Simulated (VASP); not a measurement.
# Workfunction calculation, with input and output: GeSe (part 3 of 4)

GeSe (slab, 24 atoms in the cell); Kohn-Sham DFT of a periodic cell, PBEsol, VASP PAW PBE potentials, recommended, no spin polarisation (VASP 6.6.1); cutoff 520 eV, 6×2×1 k-mesh, Gaussian smearing of 0.05 eV. The structure derives from an entry of the Crystallography Open Database.

Geometry of the input (Å; fractional positions):
```
4.3800  0.0000  0.0000
0.0000  10.7900  0.0000
0.0000  0.0000  14.5500
Ge 0.8940  0.1210  0.1718
Ge 0.6060  0.6210  0.1718
Ge 0.8940  0.1210  0.4344
Ge 0.6060  0.6210  0.4344
Ge 0.3940  0.3790  0.3031
Ge 0.1060  0.8790  0.3031
Ge 0.8940  0.1210  0.6969
Ge 0.6060  0.6210  0.6969
Ge 0.3940  0.3790  0.5656
Ge 0.1060  0.8790  0.5656
Ge 0.3940  0.3790  0.8282
Ge 0.1060  0.8790  0.8282
Se 0.4970  0.8520  0.1718
Se 0.0030  0.3520  0.1718
Se 0.4970  0.8520  0.4344
Se 0.0030  0.3520  0.4344
Se 0.9970  0.6480  0.3031
Se 0.5030  0.1480  0.3031
Se 0.4970  0.8520  0.6969
Se 0.0030  0.3520  0.6969
Se 0.9970  0.6480  0.5656
Se 0.5030  0.1480  0.5656
Se 0.9970  0.6480  0.8282
Se 0.5030  0.1480  0.8282
```

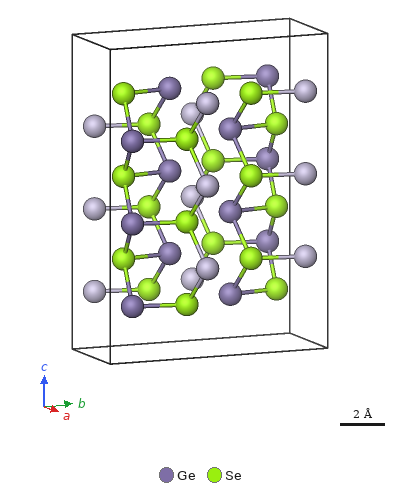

*The input geometry (ball-and-stick view of the cell of the calculation, seen slightly off an axis; neighbours outside the cell are drawn fainter). An atom can appear more than once, as a periodic image.*

Parts of OUTCAR, continued:
```
    117       1.6662      2.00000
    118       1.6662      2.00000
    119       1.9824      2.00000
    120       1.9824      2.00000
    121       3.0756      0.00000
    122       3.0756      0.00000
    123       3.2934      0.00000
    124       3.2934      0.00000
    125       3.9534      0.00000
    126       3.9534      0.00000
    127       4.4361      0.00000
    128       4.4361      0.00000
    129       4.5741      0.00000
    130       4.5741      0.00000
    131       4.8129      0.00000
    132       4.8129      0.00000

 k-point     6 :       0.1667    0.5000    0.0000
  band No.  band energies     occupation
      1     -22.5140      2.00000
      2     -22.5140      2.00000
      3     -22.5140      2.00000
      4     -22.5140      2.00000
      5     -22.4969      2.00000
      6     -22.4969      2.00000
      7     -22.4969      2.00000
      8     -22.4969      2.00000
      9     -22.4472      2.00000
     10     -22.4472      2.00000
     11     -22.4472      2.00000
     12     -22.4472      2.00000
     13     -22.3910      2.00000
     14     -22.3910      2.00000
     15     -22.3910      2.00000
     16     -22.3910      2.00000
     17     -22.3760      2.00000
     18     -22.3760      2.00000
     19     -22.3760      2.00000
     20     -22.3760      2.00000
     21     -22.1871      2.00000
     22     -22.1871      2.00000
     23     -22.1858      2.00000
     24     -22.1858      2.00000
     25     -22.1804      2.00000
     26     -22.1804      2.00000
     27     -22.1784      2.00000
     28     -22.1784      2.00000
     29     -22.1548      2.00000
     30     -22.1548      2.00000
     31     -22.1519      2.00000
     32     -22.1519      2.00000
     33     -22.1495      2.00000
     34     -22.1495      2.00000
     35     -22.1407      2.00000
     36     -22.1407      2.00000
     37     -22.1309      2.00000
     38     -22.1309      2.00000
     39     -22.1294      2.00000
     40     -22.1294      2.00000
     41     -22.0301      2.00000
     42     -22.0301      2.00000
     43     -22.0300      2.00000
     44     -22.0300      2.00000
     45     -22.0249      2.00000
     46     -22.0249      2.00000
     47     -22.0248      2.00000
     48     -22.0248      2.00000
     49     -22.0016      2.00000
     50     -22.0016      2.00000
     51     -22.0016      2.00000
     52     -22.0016      2.00000
     53     -21.9914      2.00000
     54     -21.9914      2.00000
     55     -21.9914      2.00000
     56     -21.9914      2.00000
     57     -21.9775      2.00000
     58     -21.9775      2.00000
     59     -21.9774      2.00000
     60     -21.9774      2.00000
     61     -11.8198      2.00000
     62     -11.8198      2.00000
     63     -11.3296      2.00000
     64     -11.3296      2.00000
     65     -10.6845      2.00000
     66     -10.6845      2.00000
     67     -10.4212      2.00000
     68     -10.4212      2.00000
     69      -9.7504      2.00000
     70      -9.7504      2.00000
     71      -9.7239      2.00000
     72      -9.7239      2.00000
     73      -6.0559      2.00000
     74      -6.0559      2.00000
     75      -5.9781      2.00000
     76      -5.9781      2.00000
     77      -5.8237      2.00000
     78      -5.8237      2.00000
     79      -5.3312      2.00000
     80      -5.3312      2.00000
     81      -4.4605      2.00000
     82      -4.4605      2.00000
     83      -3.9842      2.00000
     84      -3.9842      2.00000
     85      -2.0238      2.00000
     86      -2.0238      2.00000
     87      -1.9260      2.00000
     88      -1.9260      2.00000
     89      -1.5416      2.00000
     90      -1.5416      2.00000
     91      -1.1912      2.00000
     92      -1.1912      2.00000
     93      -0.9008      2.00000
     94      -0.9008      2.00000
     95      -0.6552      2.00000
     96      -0.6552      2.00000
     97      -0.4391      2.00000
     98      -0.4391      2.00000
     99      -0.1614      2.00000
    100      -0.1614      2.00000
    101      -0.0192      2.00000
    102      -0.0192      2.00000
    103       0.1645      2.00000
    104       0.1645      2.00000
    105       0.4981      2.00000
    106       0.4981      2.00000
    107       0.6038      2.00000
    108       0.6038      2.00000
    109       0.7785      2.00000
    110       0.7785      2.00000
    111       1.1043      2.00000
    112       1.1043      2.00000
    113       1.4113      2.00000
    114       1.4113      2.00000
    115       1.6744      2.00000
    116       1.6744      2.00000
    117       1.8275      2.00000
    118       1.8275      2.00000
    119       1.9496      2.00000
    120       1.9496      2.00000
    121       3.1743      0.00000
    122       3.1743      0.00000
    123       3.3074      0.00000
    124       3.3074      0.00000
    125       4.3024      0.00000
    126       4.3024      0.00000
    127       4.4833      0.00000
    128       4.4833      0.00000
    129       4.6366      0.00000
    130       4.6366      0.00000
    131       4.8965      0.00000
    132       4.8965      0.00000

 k-point     7 :       0.3333    0.5000    0.0000
  band No.  band energies     occupation
      1     -22.5144      2.00000
      2     -22.5144      2.00000
      3     -22.5144      2.00000
      4     -22.5144      2.00000
      5     -22.4963      2.00000
      6     -22.4963      2.00000
      7     -22.4963      2.00000
      8     -22.4963      2.00000
      9     -22.4473      2.00000
     10     -22.4473      2.00000
     11     -22.4473      2.00000
     12     -22.4473      2.00000
     13     -22.3909      2.00000
     14     -22.3909      2.00000
     15     -22.3909      2.00000
     16     -22.3909      2.00000
     17     -22.3760      2.00000
     18     -22.3760      2.00000
     19     -22.3760      2.00000
     20     -22.3760      2.00000
     21     -22.1879      2.00000
     22     -22.1879      2.00000
     23     -22.1865      2.00000
     24     -22.1865      2.00000
     25     -22.1799      2.00000
     26     -22.1799      2.00000
     27     -22.1786      2.00000
     28     -22.1786      2.00000
     29     -22.1535      2.00000
     30     -22.1535      2.00000
     31     -22.1519      2.00000
     32     -22.1519      2.00000
     33     -22.1491      2.00000
     34     -22.1491      2.00000
     35     -22.1407      2.00000
     36     -22.1407      2.00000
     37     -22.1308      2.00000
     38     -22.1308      2.00000
     39     -22.1297      2.00000
     40     -22.1297      2.00000
     41     -22.0305      2.00000
     42     -22.0305      2.00000
     43     -22.0305      2.00000
     44     -22.0305      2.00000
     45     -22.0250      2.00000
     46     -22.0250      2.00000
     47     -22.0250      2.00000
     48     -22.0250      2.00000
     49     -22.0007      2.00000
     50     -22.0007      2.00000
     51     -22.0007      2.00000
     52     -22.0007      2.00000
     53     -21.9916      2.00000
     54     -21.9916      2.00000
     55     -21.9915      2.00000
     56     -21.9915      2.00000
     57     -21.9776      2.00000
     58     -21.9776      2.00000
     59     -21.9776      2.00000
     60     -21.9776      2.00000
     61     -11.4768      2.00000
     62     -11.4768      2.00000
     63     -11.0623      2.00000
     64     -11.0623      2.00000
     65     -10.5957      2.00000
     66     -10.5957      2.00000
     67     -10.5539      2.00000
     68     -10.5539      2.00000
     69      -9.7655      2.00000
     70      -9.7655      2.00000
     71      -9.7183      2.00000
     72      -9.7183      2.00000
     73      -6.2274      2.00000
     74      -6.2274      2.00000
     75      -5.9357      2.00000
     76      -5.9357      2.00000
     77      -5.6966      2.00000
     78      -5.6966      2.00000
     79      -5.2942      2.00000
     80      -5.2942      2.00000
     81      -4.8580      2.00000
     82      -4.8580      2.00000
     83      -4.8469      2.00000
     84      -4.8469      2.00000
     85      -2.3116      2.00000
     86      -2.3116      2.00000
     87      -2.2617      2.00000
     88      -2.2617      2.00000
     89      -1.4350      2.00000
     90      -1.4350      2.00000
     91      -1.3885      2.00000
     92      -1.3885      2.00000
     93      -1.2510      2.00000
     94      -1.2510      2.00000
     95      -1.0750      2.00000
     96      -1.0750      2.00000
     97      -0.7922      2.00000
     98      -0.7922      2.00000
     99      -0.3445      2.00000
    100      -0.3445      2.00000
    101      -0.2342      2.00000
    102      -0.2342      2.00000
    103       0.0375      2.00000
    104       0.0375      2.00000
    105       0.4248      2.00000
    106       0.4248      2.00000
    107       0.5123      2.00000
    108       0.5123      2.00000
    109       0.8701      2.00000
    110       0.8701      2.00000
    111       1.0381      2.00000
    112       1.0381      2.00000
    113       1.2939      2.00000
    114       1.2939      2.00000
    115       1.4619      2.00000
    116       1.4619      2.00000
    117       1.8106      2.00000
    118       1.8106      2.00000
    119       2.0158      2.00000
    120       2.0158      2.00000
    121       3.1449      0.00000
    122       3.1449      0.00000
    123       3.5612      0.00000
    124       3.5612      0.00000
    125       4.6172      0.00000
    126       4.6172      0.00000
    127       4.7691      0.00000
    128       4.7691      0.00000
    129       4.9053      0.00000
    130       4.9053      0.00000
    131       5.1918      0.00000
    132       5.1918      0.00000

 k-point     8 :       0.5000    0.5000    0.0000
  band No.  band energies     occupation
      1     -22.5146      2.00000
      2     -22.5146      2.00000
      3     -22.5146      2.00000
      4     -22.5146      2.00000
      5     -22.4960      2.00000
      6     -22.4960      2.00000
      7     -22.4960      2.00000
      8     -22.4960      2.00000
      9     -22.4474      2.00000
     10     -22.4474      2.00000
     11     -22.4474      2.00000
     12     -22.4474      2.00000
     13     -22.3909      2.00000
     14     -22.3909      2.00000
     15     -22.3909      2.00000
     16     -22.3909      2.00000
     17     -22.3759      2.00000
     18     -22.3759      2.00000
     19     -22.3759      2.00000
     20     -22.3759      2.00000
     21     -22.1883      2.00000
     22     -22.1883      2.00000
     23     -22.1868      2.00000
     24     -22.1868      2.00000
     25     -22.1795      2.00000
     26     -22.1795      2.00000
     27     -22.1788      2.00000
     28     -22.1788      2.00000
     29     -22.1526      2.00000
     30     -22.1526      2.00000
     31     -22.1522      2.00000
     32     -22.1522      2.00000
     33     -22.1489      2.00000
     34     -22.1489      2.00000
     35     -22.1408      2.00000
     36     -22.1408      2.00000
     37     -22.1308      2.00000
     38     -22.1308      2.00000
     39     -22.1300      2.00000
     40     -22.1300      2.00000
     41     -22.0307      2.00000
     42     -22.0307      2.00000
     43     -22.0307      2.00000
     44     -22.0307      2.00000
     45     -22.0250      2.00000
     46     -22.0250      2.00000
     47     -22.0250      2.00000
     48     -22.0250      2.00000
     49     -22.0002      2.00000
     50     -22.0002      2.00000
     51     -22.0002      2.00000
     52     -22.0002      2.00000
     53     -21.9916      2.00000
     54     -21.9916      2.00000
     55     -21.9915      2.00000
     56     -21.9915      2.00000
     57     -21.9777      2.00000
     58     -21.9777      2.00000
     59     -21.9776      2.00000
     60     -21.9776      2.00000
     61     -11.1439      2.00000
     62     -11.1439      2.00000
     63     -10.9107      2.00000
     64     -10.9107      2.00000
     65     -10.7148      2.00000
     66     -10.7148      2.00000
     67     -10.6253      2.00000
     68     -10.6253      2.00000
     69      -9.7676      2.00000
     70      -9.7676      2.00000
     71      -9.7421      2.00000
     72      -9.7421      2.00000
     73      -6.2468      2.00000
     74      -6.2468      2.00000
     75      -5.8837      2.00000
     76      -5.8837      2.00000
     77      -5.5627      2.00000
     78      -5.5627      2.00000
     79      -5.3957      2.00000
     80      -5.3957      2.00000
     81      -5.1998      2.00000
     82      -5.1998      2.00000
     83      -5.1039      2.00000
     84      -5.1039      2.00000
     85      -2.3969      2.00000
     86      -2.3969      2.00000
     87      -2.3214      2.00000
     88      -2.3214      2.00000
     89      -1.8159      2.00000
     90      -1.8159      2.00000
     91      -1.7627      2.00000
     92      -1.7627      2.00000
     93      -1.0771      2.00000
     94      -1.0771      2.00000
     95      -0.9528      2.00000
     96      -0.9528      2.00000
     97      -0.6985      2.00000
     98      -0.6985      2.00000
     99      -0.5206      2.00000
    100      -0.5206      2.00000
    101      -0.2927      2.00000
    102      -0.2927      2.00000
    103      -0.1211      2.00000
    104      -0.1211      2.00000
    105       0.3872      2.00000
    106       0.3872      2.00000
    107       0.4570      2.00000
    108       0.4570      2.00000
    109       0.7970      2.00000
    110       0.7970      2.00000
    111       0.9585      2.00000
    112       0.9585      2.00000
    113       1.2861      2.00000
    114       1.2861      2.00000
    115       1.3397      2.00000
    116       1.3397      2.00000
    117       1.6632      2.00000
    118       1.6632      2.00000
    119       1.9305      2.00000
    120       1.9305      2.00000
    121       3.1149      0.00000
    122       3.1149      0.00000
    123       3.5796      0.00000
    124       3.5796      0.00000
    125       4.6678      0.00000
    126       4.6678      0.00000
    127       4.8217      0.00000
    128       4.8217      0.00000
    129       5.0520      0.00000
    130       5.0520      0.00000
    131       5.1381      0.00000
    132       5.1381      0.00000
 [bands above 132 left out]

------------------------ aborting loop because EDIFF is reached ----------------------------------------

  FORCE on cell =-STRESS in cart. coord.  units (eV):
  Direction    XX          YY          ZZ          XY          YZ          ZX
  --------------------------------------------------------------------------------------
  -------------------------------------------------------------------------------------
  Total       -9.1285600     -8.8650449     -5.6126918      0.0000000     -3.1887573      0.0000000
  in kB      -21.2693545    -20.6553698    -13.0774549      0.0000000     -7.4297381      0.0000000
  external PRESSURE =     -18.3340597 kB  Pullay stress =       0.0000000 kB

 VOLUME and BASIS-vectors are now :
 -----------------------------------------------------------------------------
  energy-cutoff  :      520.00
  volume of cell :      687.64
      direct lattice vectors                 reciprocal lattice vectors
     4.380000000  0.000000000  0.000000000     0.228310502  0.000000000  0.000000000
     0.000000000 10.790000000  0.000000000     0.000000000  0.092678406  0.000000000
     0.000000000  0.000000000 14.549999999     0.000000000  0.000000000  0.068728522

 POSITION                                       TOTAL-FORCE (eV/Angst)
 -----------------------------------------------------------------------------------
      3.91572      1.30559      2.50000         0.109056      0.667511      0.645298
      2.65428      6.70059      2.50000        -0.109056      0.667511      0.645298
      3.91572      1.30559      6.32000        -0.000891     -0.076683      0.086613
      2.65428      6.70059      6.32000         0.000891     -0.076683      0.086613
      1.72572      4.08941      4.41000        -0.141354      0.192505     -0.671522
      0.46428      9.48441      4.41000         0.141354      0.192505     -0.671522
      3.91572      1.30559     10.14000        -0.141354     -0.192505      0.671522
      2.65428      6.70059     10.14000         0.141354     -0.192505      0.671522
      1.72572      4.08941      8.23000        -0.000891      0.076683     -0.086613
      0.46428      9.48441      8.23000         0.000891      0.076683     -0.086613
      1.72572      4.08941     12.05000         0.109056     -0.667511     -0.645298
      0.46428      9.48441     12.05000        -0.109056     -0.667511     -0.645298
      2.17686      9.19308      2.50000        -0.106627     -0.403702      0.064289
      0.01314      3.79808      2.50000         0.106627     -0.403702      0.064289
      2.17686      9.19308      6.32000         0.017126      0.122946     -0.020825
      0.01314      3.79808      6.32000        -0.017126      0.122946     -0.020825
      4.36686      6.99192      4.41000        -0.040421     -0.357071     -0.243007
      2.20314      1.59692      4.41000         0.040421     -0.357071     -0.243007
      2.17686      9.19308     10.14000        -0.040421      0.357071      0.243007
      0.01314      3.79808     10.14000         0.040421      0.357071      0.243007
      4.36686      6.99192      8.23000         0.017126     -0.122946      0.020825
      2.20314      1.59692      8.23000        -0.017126     -0.122946      0.020825
      4.36686      6.99192     12.05000        -0.106627      0.403702     -0.064289
      2.20314      1.59692     12.05000         0.106627      0.403702     -0.064289
 -----------------------------------------------------------------------------------
    total drift:                                0.000000     -0.000000      0.000000

  FREE ENERGIE OF THE ION-ELECTRON SYSTEM (eV)
  ---------------------------------------------------
  free  energy   TOTEN  =      -106.7115718474 eV

  energy  without entropy=     -106.7115718474  energy(sigma->0) =     -106.71157185
```

CONTCAR:
```
GeSe
   1.00000000000000
     4.3799999999999999    0.0000000000000000    0.0000000000000000
     0.0000000000000000   10.7899999999999991    0.0000000000000000
     0.0000000000000000    0.0000000000000000   14.5499999994000007
  Ge              Se
    12    12
Direct
     0.8939999999999984    0.1210000000000022    0.1718213058000018
     0.6060000000000016    0.6210000000000022    0.1718213058000018
     0.8939999999999984    0.1210000000000022    0.4343642612000025
     0.6060000000000016    0.6210000000000022    0.4343642612000025
     0.3939999999999984    0.3789999999999978    0.3030927834999986
     0.1060000000000016    0.8789999999999978    0.3030927834999986
     0.8939999999999984    0.1210000000000022    0.6969072165000014
     0.6060000000000016    0.6210000000000022    0.6969072165000014
     0.3939999999999984    0.3789999999999978    0.5656357387999975
     0.1060000000000016    0.8789999999999978    0.5656357387999975
     0.3939999999999984    0.3789999999999978    0.8281786941999982
     0.1060000000000016    0.8789999999999978    0.8281786941999982
     0.4969999999999999    0.8519999999999968    0.1718213058000018
     0.0030000000000001    0.3519999999999968    0.1718213058000018
     0.4969999999999999    0.8519999999999968    0.4343642612000025
     0.0030000000000001    0.3519999999999968    0.4343642612000025
     0.9969999999999999    0.6480000000000032    0.3030927834999986
     0.5030000000000001    0.1480000000000032    0.3030927834999986
     0.4969999999999999    0.8519999999999968    0.6969072165000014
     0.0030000000000001    0.3519999999999968    0.6969072165000014
     0.9969999999999999    0.6480000000000032    0.5656357387999975
     0.5030000000000001    0.1480000000000032    0.5656357387999975
     0.9969999999999999    0.6480000000000032    0.8281786941999982
     0.5030000000000001    0.1480000000000032    0.8281786941999982
```

(Continued in part 4 of 4.)

The VASP run behind this took 2.5 min of wall time on 8 MPI ranks of Intel Xeon 6975P-C (Granite Rapids). Command: `mpirun -np 8 vasp_std > vasp.out`. The host was shared, so the time is rough.

Follow-up:

There is a warning in the output of the VASP run above:

```
The minimum charge density times volume of the cell along the axis
of the dipole correction is larger 1E-1, which could mean that your
workfunction is not accurate as there is no field free region in
your cell. Please consider either increasing the size of your cell
along the dipole correction (vacuum dimension) or perhaps
increasing the precision of your calculation.
```

The vacuum is too thin. The density hasn't died away where the dipole correction puts its step in the potential, so the correction isn't reliable.

The run was repeated with 8 Å more vacuum around the slab, and nothing else changed.

The warning no longer appears.

|  | first run | second run |
| --- | --- | --- |
| energy per atom, σ → 0 (eV) | -4.4463 | -4.4418 |
| largest force on an atom (eV/Å) | 0.935 | 0.986 |

With the change the energy per atom rises by 0.0045 eV and the largest force rises by 0.051 eV/Å. As far as this setting goes, the second run's values are the better ones. The other settings are as before, and weren't tested. A separate warning, that VASP found no points to average the vacuum level over, does appear in the second run's output, so the level should be checked against the potential.

Both runs used VASP 6.6.1, the later one in a build with local bug fixes that don't change this comparison. The second took 46 min on one core of an Intel Xeon 6975P-C, on a shared host.
